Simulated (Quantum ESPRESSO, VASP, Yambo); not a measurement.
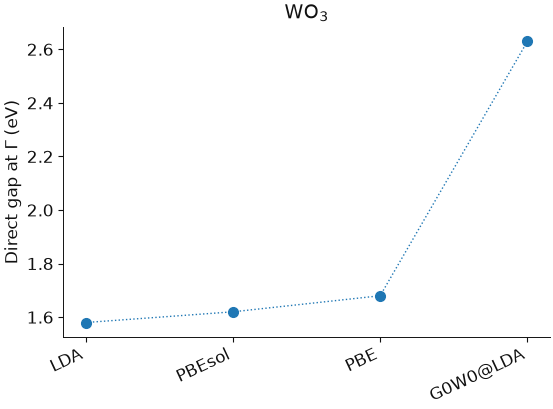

Direct gap at Γ, by several methods on one cell of WO₃, space group Pm-3m (No. 221), 4 atoms in the cell; cubic a = 3.806 Å. All runs are without spin-orbit coupling and carry no moments. The cell is at 5 GPa in PBE. The smallest gap is indirect or lies off these points.

| method | program | Γ (eV) |
| --- | --- | --- |
| LDA | Quantum ESPRESSO | 1.58 |
| PBEsol | Quantum ESPRESSO | 1.62 |
| PBE | Quantum ESPRESSO | 1.68 |
| G0W0@LDA | Yambo | 2.63 |

One method is left out: G0W0@PBEsol. Predict its row. It was run as: PBEsol, VASP PAW PBE potentials, release 64 (W_sv_GW, O_GW), 4×4×4 k mesh, 450 eV cutoff, Gaussian smearing of 0.01 eV (VASP 6.6.1), G0W0 with cutoff of the response function 100 eV, frequency points 64, empty bands 185 and GW iterations 1.

Answer. It starts from PBEsol, whose row gives 1.62 eV at Γ in another program. G0W0@PBEsol gives 2.52 eV at Γ, which is +0.90 eV from PBEsol at Γ.

How do the methods rank at Γ?

Answer. From low to high: LDA 1.58, PBEsol 1.62, PBE 1.68, G0W0@PBEsol 2.52, G0W0@LDA 2.63 eV. Too close to rank are LDA against PBEsol (different potentials), PBEsol against PBE (different potentials and cutoffs) and G0W0@PBEsol against G0W0@LDA (different programs, potentials, cutoffs and GW settings).

Settings. LDA: GBRV 1.5 LDA, 7×7×7 k mesh, 762 eV cutoff, Fermi-Dirac smearing of 0.05 eV (Quantum ESPRESSO). PBEsol: GBRV 1.5 PBEsol, 7×7×7 k mesh, 762 eV cutoff, Fermi-Dirac smearing of 0.05 eV (Quantum ESPRESSO). PBE: SSSP 1.3 efficiency PBE, 7×7×7 k mesh, 748 eV cutoff, Fermi-Dirac smearing of 0.05 eV (Quantum ESPRESSO). G0W0@LDA: LDA, PseudoDojo 0.4.1 SR LDA standard, 4×4×4 k mesh, 1143 eV cutoff, fixed occupations (Yambo 5.3.0), G0W0 with frequency dependence of W plasmon pole, bands in the response 136, bands in the self-energy 136, cutoff of the response matrix 12 Ry and cutoff of exchange and Vxc 84 Ry.

These are five of the 8 methods that were run on this cell. The runs come from different programs and meshes, which adds differences of its own. Spin-orbit coupling is left out, which matters for W. The usual form of WO3 is monoclinic. LDA, GGA and most meta-GGA functionals understate gaps. G0W0@PBEsol: screening cutoff and mesh are small and nothing is extrapolated, so the quasiparticle values aren't converged. G0W0@PBEsol: the PAW data sets were made with another functional. G0W0@LDA: the k mesh is thin for GW. Over all k points computed the smallest gap is 0.60 eV in LDA, 0.65 eV in PBEsol, 0.71 eV in PBE, 1.39 eV in G0W0@PBEsol and 1.48 eV in G0W0@LDA, and a mesh with an odd division can miss a smaller one. The GW runs differ in bands or cutoffs. The GW values are at finite bands, cutoffs and mesh, short of the basis limit.

Wall time of the runs with 4 atoms in the input: LDA single point in Quantum ESPRESSO, 27 s on 2 MPI ranks; PBEsol single point in Quantum ESPRESSO, 34 s on 2 MPI ranks; PBE single point in Quantum ESPRESSO, 46 s on one thread. They ran on various Arm Neoverse and Intel Xeon processors. This isn't a like-for-like benchmark. The hosts were shared with other jobs. Quantum ESPRESSO was version 7.5.

A closer look at the VASP input:

There is a warning in the output of the VASP run above:

```
Automatic setting of frequency mesh for GW failed. Frequency mesh
properly not suitable for determining QP energies. Consider
increasing number of kpoints.
```

The frequency grid, with NOMEGA = 64 and OMEGAMAX left to VASP, is too coarse for a Kohn–Sham gap of 0.51 eV. By default VASP stretches the grid to reach the deepest valence level, and W_sv_GW holds deep semicore states, so few points are left for the transitions near the gap. The warning speaks of k-points, but it appears when OMEGAMAX/NOMEGA is more than about half the Kohn–Sham gap, and a denser frequency grid ends it on the same k mesh.

The run was repeated with these lines in the INCAR, and nothing else changed:

```
NOMEGA = 128
OMEGAMAX = 30
```

The warning no longer appears. A third run, with NOMEGA = 224, tests whether that is enough.

|  | first run | second run | third run |
| --- | --- | --- | --- |
| quasiparticle gap (eV) | 1.39 | 1.13 | 1.14 |
| least direct quasiparticle gap (eV) | 2.52 | 2.25 | 2.26 |

The coarse grid made the gap 0.26 eV wider than the second run's. Refining further moves it by only 0.01 eV, so about 1.14 eV is the value to keep from these settings. The k mesh, the bands and the response cutoff are unchanged, so this says nothing about their convergence.

All runs used VASP 6.6.1, the later ones in a build with local bug fixes that don't change this comparison.

Launch commands:

- Quantum ESPRESSO (one of its runs): `OMP_NUM_THREADS=1 mpirun -n 2 pw.x -nk 2 -in pw.in > pw.out`
- VASP: `mpirun -np 1 vasp_std > vasp.out`
- Yambo: `OMP_NUM_THREADS=1 pw.x -in scf.in > scf.out`, then `OMP_NUM_THREADS=1 pw.x -in nscf.in > nscf.out`, then `OMP_NUM_THREADS=1 yambo`, then `OMP_NUM_THREADS=1 yambo -F g0w00.in -J g0w00 -C g0w00_out`
